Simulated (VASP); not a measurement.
Si: optical-spectrum calculation (part 2 of 3)

The same run, continued: Si (P-1, 1 atom in the cell); Kohn-Sham DFT of a periodic cell, PBE with TS-HI, VASP PAW PBE potentials, recommended, no spin polarisation (VASP 6.6.1); cutoff 520 eV, 12×12×11 k-mesh, fermi-dirac of 0.02 eV. The structure derives from a Materials Project entry. It belongs to a series of runs on one base structure; here: cell strained at random at fixed volume.

Geometry of the input (Å; fractional positions):
```
2.6094  -0.0052  -0.0919
-1.3092  2.3179  0.0383
-0.0865  -0.0083  2.4310
Si 0.0000  0.0000  0.0000
```

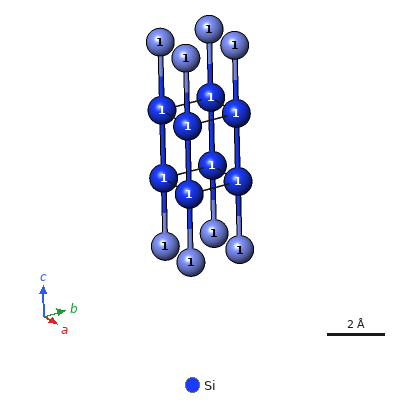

Figure 1. The structure (ball-and-stick view of the cell of the calculation, seen slightly off an axis; neighbours outside the cell are drawn fainter; atoms are numbered from 1 in the order of the input).

Parts of OUTCAR, continued
```
 electrical conductivity sigma (Mega S m-1) (frequency dependency in vasprun.xml)
  --------------------------------------------------------------------------------------
       0.345       0.169       0.060
       0.169       0.437       0.011
       0.060       0.011       0.202

  frequency dependent IMAGINARY DIELECTRIC FUNCTION (independent particle, no local field effects) density-density
     E(ev)      X         Y         Z        XY        YZ        ZX
  --------------------------------------------------------------------------------------------------------------
     0.00000    -0.00000    -0.00000    -0.00000    -0.00000     0.00000     0.00000
     1.57703    24.09373    22.22249     8.13222    -1.13609     6.35430     2.34735
     3.15407    23.73401    22.14275    33.14324    -0.28939     0.98882    -9.57478
     4.73110     2.77424     4.43830     6.35788    -0.33189    -0.41634     1.46506
     6.30813     1.91284     2.21538     4.05967    -0.01269     0.19423     0.89689
     7.88517     0.71399     0.59708     1.37051    -0.05658     0.10959     0.19997
     9.46220     0.50847     0.55855     0.93566     0.07259    -0.00522    -0.03512
    11.03924     0.19783     0.20659     0.60687     0.00904     0.01086     0.04354
    12.61627     0.14469     0.20332     0.30025     0.02982     0.00450    -0.00159
    14.19330     0.13765     0.15098     0.25518     0.01553     0.00779     0.02994
    15.77034     0.06950     0.05924     0.13000    -0.00409     0.00696     0.01590
    17.34737     0.04701     0.04707     0.07501     0.00313    -0.00999    -0.01738
    18.92440     0.03745     0.04996     0.06353    -0.00057    -0.00557     0.00113
    20.50144     0.04215     0.04150     0.06263     0.00418     0.00114    -0.00529
    22.07847     0.02115     0.03126     0.05268     0.00303    -0.00081     0.00608
    23.65551     0.02694     0.02065     0.03975     0.00106    -0.00192     0.00401
    25.23254     0.02716     0.02006     0.01759    -0.00364     0.00186     0.00121
    26.80957     0.02012     0.01770     0.03496     0.00014    -0.00039    -0.00347
    28.38661     0.02198     0.02400     0.03288     0.00048     0.00205     0.00182
    29.96364     0.01589     0.01456     0.03174    -0.00036     0.00073     0.00321
    31.54067     0.01674     0.01402     0.02791     0.00052     0.00046     0.00121
    33.11771     0.00992     0.01031     0.02182    -0.00148     0.00177    -0.00010
    34.69474     0.01368     0.01147     0.01619    -0.00154     0.00027     0.00070
    36.27178     0.01270     0.01075     0.02305     0.00113    -0.00112     0.00256
    37.84881     0.00676     0.01150     0.01224    -0.00018    -0.00041     0.00063
    39.42584     0.01451     0.01622     0.01217    -0.00077     0.00106     0.00074
    41.00288     0.01877     0.01491     0.00451    -0.00061    -0.00054    -0.00172
    42.57991     0.01038     0.01143     0.00695    -0.00017     0.00080     0.00021
    44.15694     0.01184     0.01113     0.00782    -0.00038    -0.00137     0.00080
    45.73398     0.01343     0.01190     0.00729     0.00060     0.00032     0.00063
    47.31101     0.00870     0.01149     0.01059    -0.00015     0.00002    -0.00084
    48.88804     0.01172     0.01050     0.00949     0.00054    -0.00075    -0.00087
    50.46508     0.00793     0.01039     0.01198    -0.00087    -0.00189    -0.00131
    52.04211     0.00441     0.00857     0.00816    -0.00002    -0.00007     0.00046
    53.61915     0.00890     0.00994     0.00811    -0.00061     0.00013     0.00051
    55.19618     0.00715     0.00786     0.00674    -0.00032    -0.00051     0.00078
    56.77321     0.00635     0.00696     0.00593     0.00004     0.00063     0.00028
    58.35025     0.00705     0.00520     0.00502     0.00018     0.00020     0.00102
    59.92728     0.00572     0.00660     0.00546    -0.00046     0.00070     0.00029
    61.50431     0.00518     0.00540     0.00512    -0.00046    -0.00006     0.00093
    63.08135     0.00577     0.00517     0.00396    -0.00036     0.00007     0.00032
    64.65838     0.00625     0.00544     0.00370     0.00030    -0.00017     0.00005
    66.23542     0.00297     0.00372     0.00233    -0.00012     0.00008    -0.00032
    67.81245     0.00417     0.00495     0.00323    -0.00007    -0.00016    -0.00118
    69.38948     0.00406     0.00406     0.00526     0.00022    -0.00022    -0.00154
    70.96652     0.00316     0.00292     0.00414     0.00009     0.00002    -0.00053
    72.54355     0.00339     0.00336     0.00591    -0.00011    -0.00028    -0.00009
    74.12058     0.00269     0.00349     0.00303     0.00018     0.00054    -0.00003
    75.69762     0.00376     0.00391     0.00482     0.00022     0.00022    -0.00065
    77.27465     0.00423     0.00514     0.00456    -0.00005    -0.00006     0.00106
    78.85169     0.00509     0.00453     0.00499     0.00028    -0.00011    -0.00052
    80.42872     0.00460     0.00672     0.00492    -0.00088    -0.00061     0.00000
    82.00575     0.00339     0.00536     0.00296     0.00002     0.00031     0.00038
    83.58279     0.00519     0.00422     0.00282     0.00001    -0.00006     0.00025
    85.15982     0.00358     0.00477     0.00264     0.00008     0.00020     0.00064
    86.73685     0.00342     0.00304     0.00201     0.00019     0.00010     0.00023
    88.31389     0.00303     0.00288     0.00253     0.00017     0.00025     0.00056
    89.89092     0.00256     0.00256     0.00231     0.00024    -0.00002     0.00002
    91.46795     0.00253     0.00228     0.00188     0.00028    -0.00016     0.00060
    93.04499     0.00212     0.00170     0.00170    -0.00016     0.00002     0.00034
    94.62202     0.00206     0.00207     0.00215     0.00012    -0.00003    -0.00012
    96.19906     0.00194     0.00271     0.00221     0.00007    -0.00001    -0.00032
    97.77609     0.00200     0.00258     0.00223     0.00002    -0.00011    -0.00017
    99.35312     0.00219     0.00230     0.00125    -0.00005    -0.00009    -0.00012
   100.93016     0.00206     0.00196     0.00133     0.00009     0.00016     0.00003
   102.50719     0.00205     0.00160     0.00139    -0.00018     0.00010    -0.00040
   104.08422     0.00203     0.00187     0.00138    -0.00013    -0.00007    -0.00004
   105.66126     0.00172     0.00135     0.00116     0.00000    -0.00002    -0.00008
   107.23829     0.00119     0.00094     0.00115     0.00001     0.00001    -0.00005
   108.81533     0.00102     0.00095     0.00115     0.00001    -0.00001     0.00007
   110.39236     0.00098     0.00105     0.00122     0.00002     0.00012    -0.00010
   111.96939     0.00089     0.00078     0.00135     0.00008    -0.00011    -0.00000
   113.54643     0.00084     0.00085     0.00089     0.00001     0.00005     0.00009
   115.12346     0.00047     0.00037     0.00050    -0.00001     0.00003     0.00001
   116.70049     0.00032     0.00029     0.00046     0.00001     0.00003     0.00006
   118.27753     0.00025     0.00029     0.00035     0.00004     0.00002     0.00000
   119.85456     0.00013     0.00012     0.00016     0.00000     0.00002     0.00000
   121.43160     0.00004     0.00005     0.00008     0.00000    -0.00001     0.00000
   123.00863     0.00003     0.00002     0.00002    -0.00001    -0.00000     0.00001
   124.58566     0.00001     0.00000     0.00000     0.00000    -0.00000    -0.00000
   126.16270     0.00000     0.00000     0.00000     0.00000     0.00000     0.00000
   127.73973     0.00000     0.00000     0.00000     0.00000     0.00000     0.00000
   129.31676     0.00000     0.00000     0.00000     0.00000     0.00000     0.00000
   130.89380     0.00000     0.00000     0.00000     0.00000     0.00000     0.00000
   132.47083     0.00000     0.00000     0.00000     0.00000     0.00000     0.00000
   134.04786     0.00000     0.00000     0.00000     0.00000     0.00000     0.00000
   135.62490     0.00000     0.00000     0.00000     0.00000     0.00000     0.00000
   137.20193     0.00000     0.00000     0.00000     0.00000     0.00000     0.00000
   138.77897     0.00000     0.00000     0.00000     0.00000     0.00000     0.00000
   140.35600     0.00000     0.00000     0.00000     0.00000     0.00000     0.00000
   141.93303     0.00000     0.00000     0.00000     0.00000     0.00000     0.00000
   143.51007     0.00000     0.00000     0.00000     0.00000     0.00000     0.00000
   145.08710     0.00000     0.00000     0.00000     0.00000     0.00000     0.00000
   146.66413     0.00000     0.00000     0.00000     0.00000     0.00000     0.00000
   148.24117     0.00000     0.00000     0.00000     0.00000     0.00000     0.00000
   149.81820     0.00000     0.00000     0.00000     0.00000     0.00000     0.00000
   151.39524     0.00000     0.00000     0.00000     0.00000     0.00000     0.00000
   152.97227     0.00000     0.00000     0.00000     0.00000     0.00000     0.00000
   154.54930     0.00000     0.00000     0.00000     0.00000     0.00000     0.00000
   156.12634     0.00000     0.00000     0.00000     0.00000     0.00000     0.00000

  frequency dependent      REAL DIELECTRIC FUNCTION (independent particle, no local field effects) density-density
     E(ev)        X           Y           Z          XY          YZ          ZX
  --------------------------------------------------------------------------------------------------------------
     0.00000    21.56840    25.56497    24.29405    -0.07512     0.07407     0.28490
     1.57703    20.25520    33.00548    37.24547    -0.22965    -1.88815    -6.90335
     3.15407    -6.65479   -15.96959    -7.71951     0.53321     1.10959     1.85438
     4.73110    -5.31716    -6.44863    -8.61206     0.01472    -0.38371    -1.46629
     6.30813    -3.49529    -3.58324    -5.44079    -0.01785     0.06148    -0.03700
     7.88517    -1.49517    -1.72805    -3.09552     0.03057    -0.01277    -0.22994
     9.46220    -0.75804    -1.08046    -1.75732     0.03187     0.02516     0.03287
    11.03924    -0.29744    -0.42994    -0.98615    -0.01013    -0.02795     0.04354
    12.61627     0.02298    -0.04622    -0.54939    -0.00873     0.00031    -0.00026
    14.19330     0.20681     0.14113    -0.20509     0.00088     0.00457     0.04334
    15.77034     0.37188     0.31678     0.02180     0.00412     0.00742     0.02995
    17.34737     0.48312     0.44057     0.19771     0.00359     0.00128     0.02630
    18.92440     0.56696     0.52995     0.31399     0.00290     0.00650     0.01452
    20.50144     0.62898     0.59935     0.43103     0.00431     0.00128     0.01160
    22.07847     0.68050     0.65160     0.50119     0.00271     0.00130     0.00882
    23.65551     0.73022     0.70625     0.58163     0.00243     0.00136     0.01205
    25.23254     0.76122     0.73956     0.63192     0.00110    -0.00060     0.00934
    26.80957     0.78297     0.76895     0.66453     0.00066     0.00137     0.01071
    28.38661     0.81318     0.79935     0.71079     0.00232     0.00191     0.00804
    29.96364     0.83406     0.81701     0.73865     0.00151     0.00079     0.00815
    31.54067     0.84635     0.82866     0.76516     0.00083     0.00029     0.00490
    33.11771     0.86385     0.85122     0.78080     0.00093     0.00053     0.00493
    34.69474     0.87664     0.86829     0.80429     0.00079     0.00058     0.00508
    36.27178     0.88680     0.87879     0.81974     0.00142     0.00085     0.00368
    37.84881     0.90001     0.89021     0.82921     0.00071     0.00047     0.00302
    39.42584     0.90700     0.89660     0.84542     0.00091     0.00090     0.00080
    41.00288     0.91471     0.90709     0.85726     0.00101     0.00014     0.00193
    42.57991     0.91596     0.90528     0.86938     0.00118    -0.00016     0.00357
    44.15694     0.91981     0.91253     0.88146     0.00025     0.00059     0.00268
    45.73398     0.92820     0.92268     0.89104     0.00030     0.00069     0.00186
    47.31101     0.92981     0.92387     0.89760     0.00028     0.00036     0.00260
    48.88804     0.93312     0.92786     0.90480     0.00038     0.00043     0.00082
    50.46508     0.93797     0.93371     0.90735     0.00043     0.00075     0.00284
    52.04211     0.94170     0.93732     0.91016     0.00037     0.00021     0.00354
    53.61915     0.94583     0.94163     0.91494     0.00047     0.00009     0.00195
    55.19618     0.94803     0.94346     0.91914     0.00072     0.00039     0.00176
    56.77321     0.95004     0.94554     0.92369     0.00019     0.00041     0.00164
    58.35025     0.95243     0.94772     0.92722     0.00045     0.00018     0.00050
    59.92728     0.95468     0.95121     0.93140     0.00050     0.00051     0.00109
    61.50431     0.95602     0.95426     0.93571     0.00031     0.00022     0.00039
    63.08135     0.95907     0.95567     0.93872     0.00053    -0.00000     0.00022
    64.65838     0.96051     0.95665     0.94296     0.00008     0.00027     0.00074
    66.23542     0.96307     0.95982     0.94583     0.00010     0.00019     0.00025
    67.81245     0.96477     0.96199     0.94942    -0.00000     0.00029     0.00046
    69.38948     0.96603     0.96387     0.95033     0.00015     0.00033     0.00132
    70.96652     0.96786     0.96514     0.95189     0.00000    -0.00002     0.00072
    72.54355     0.96935     0.96714     0.95436    -0.00004     0.00015     0.00056
    74.12058     0.97097     0.96917     0.95551     0.00041     0.00004     0.00109
    75.69762     0.97166     0.96991     0.95711     0.00001     0.00032     0.00100
    77.27465     0.97307     0.97073     0.95866     0.00021     0.00008     0.00077
    78.85169     0.97399     0.97195     0.95992     0.00007     0.00009     0.00114
    80.42872     0.97449     0.97180     0.96086     0.00050     0.00046     0.00161
    82.00575     0.97496     0.97223     0.96219     0.00033     0.00037     0.00117
    83.58279     0.97643     0.97262     0.96362     0.00016     0.00009     0.00125
    85.15982     0.97598     0.97357     0.96510     0.00008     0.00019     0.00040
    86.73685     0.97623     0.97434     0.96611     0.00008    -0.00005     0.00067
    88.31389     0.97731     0.97562     0.96750     0.00027     0.00031     0.00023
    89.89092     0.97795     0.97638     0.96904     0.00008     0.00007     0.00073
    91.46795     0.97846     0.97719     0.97010     0.00027     0.00010     0.00029
    93.04499     0.97966     0.97820     0.97095     0.00007     0.00004     0.00026
    94.62202     0.98048     0.97902     0.97199     0.00032     0.00003     0.00032
    96.19906     0.98085     0.97961     0.97272     0.00004     0.00013     0.00035
    97.77609     0.98185     0.98021     0.97313     0.00022     0.00008     0.00042
    99.35312     0.98239     0.98083     0.97388     0.00002     0.00002     0.00040
   100.93016     0.98253     0.98087     0.97483     0.00014     0.00008     0.00045
   102.50719     0.98246     0.98099     0.97561     0.00010     0.00003     0.00055
   104.08422     0.98284     0.98150     0.97615     0.00020     0.00011     0.00045
   105.66126     0.98310     0.98210     0.97698     0.00004     0.00008     0.00044
   107.23829     0.98390     0.98283     0.97764     0.00011     0.00015     0.00043
   108.81533     0.98450     0.98327     0.97823     0.00003     0.00015     0.00049
   110.39236     0.98471     0.98367     0.97878     0.00013     0.00005     0.00051
   111.96939     0.98512     0.98405     0.97896     0.00007     0.00005     0.00046
   113.54643     0.98557     0.98444     0.97957     0.00009     0.00003     0.00041
   115.12346     0.98601     0.98492     0.98005     0.00007     0.00007     0.00042
   116.70049     0.98639     0.98545     0.98066     0.00005     0.00008     0.00037
   118.27753     0.98672     0.98580     0.98115     0.00004     0.00004     0.00038
   119.85456     0.98719     0.98624     0.98171     0.00007     0.00007     0.00037
   121.43160     0.98762     0.98672     0.98233     0.00008     0.00006     0.00038
   123.00863     0.98804     0.98714     0.98287     0.00008     0.00006     0.00035
   124.58566     0.98842     0.98754     0.98339     0.00007     0.00006     0.00034
   126.16270     0.98877     0.98791     0.98387     0.00007     0.00005     0.00033
   127.73973     0.98909     0.98825     0.98431     0.00007     0.00005     0.00032
   129.31676     0.98940     0.98857     0.98473     0.00007     0.00005     0.00031
   130.89380     0.98968     0.98888     0.98513     0.00007     0.00005     0.00030
   132.47083     0.98995     0.98917     0.98551     0.00006     0.00005     0.00030
   134.04786     0.99021     0.98944     0.98587     0.00006     0.00005     0.00029
   135.62490     0.99046     0.98971     0.98622     0.00006     0.00005     0.00028
   137.20193     0.99070     0.98996     0.98655     0.00006     0.00004     0.00028
   138.77897     0.99093     0.99021     0.98687     0.00006     0.00004     0.00027
   140.35600     0.99114     0.99044     0.98718     0.00006     0.00004     0.00026
   141.93303     0.99135     0.99067     0.98748     0.00006     0.00004     0.00026
   143.51007     0.99155     0.99088     0.98776     0.00006     0.00004     0.00025
   145.08710     0.99175     0.99109     0.98804     0.00005     0.00004     0.00025
   146.66413     0.99193     0.99129     0.98830     0.00005     0.00004     0.00024
   148.24117     0.99212     0.99148     0.98856     0.00005     0.00004     0.00024
   149.81820     0.99229     0.99167     0.98881     0.00005     0.00004     0.00023
   151.39524     0.99246     0.99185     0.98905     0.00005     0.00004     0.00023
   152.97227     0.99262     0.99203     0.98928     0.00005     0.00004     0.00022
   154.54930     0.99278     0.99220     0.98950     0.00005     0.00004     0.00022
   156.12634     0.99293     0.99236     0.98972     0.00005     0.00003     0.00021
```

(Continued in part 3 of 3.)

Run time: the VASP run behind this took 4.3 min on one MPI rank of AMD EPYC 7R13 (Zen 3). The command was `mpirun -np 1 vasp_std > vasp.out`. The host was shared, so the time is rough.

A second look at the settings:

The output of the VASP run above holds a warning:

```
You are using a small complex shift. This can yield unreliable
results when the Kramers-Kronig relation is used for systems with
spin-orbit interactions.
Please increase CSHIFT in the INCAR file.
```

CSHIFT = 0.05 is the broadening in the Kramers–Kronig transform that gives the real part of the dielectric function. A very small value can make that transform unreliable, so it is worth a check.

The run was repeated with this line in the INCAR, all else as before:

```
CSHIFT = 0.1
```

The warning no longer appears.

|  | first run | second run |
| --- | --- | --- |
| real part of the dielectric function at zero frequency, mean of the diagonal | 23.81 | 23.76 |

The value at zero frequency hardly moves. The peaks, which a larger CSHIFT broadens, aren't compared here.

Both runs used VASP 6.6.1, the later one in a build with local bug fixes. The second took 147 s on one core of an Intel Xeon Platinum 8259CL, on a shared host.
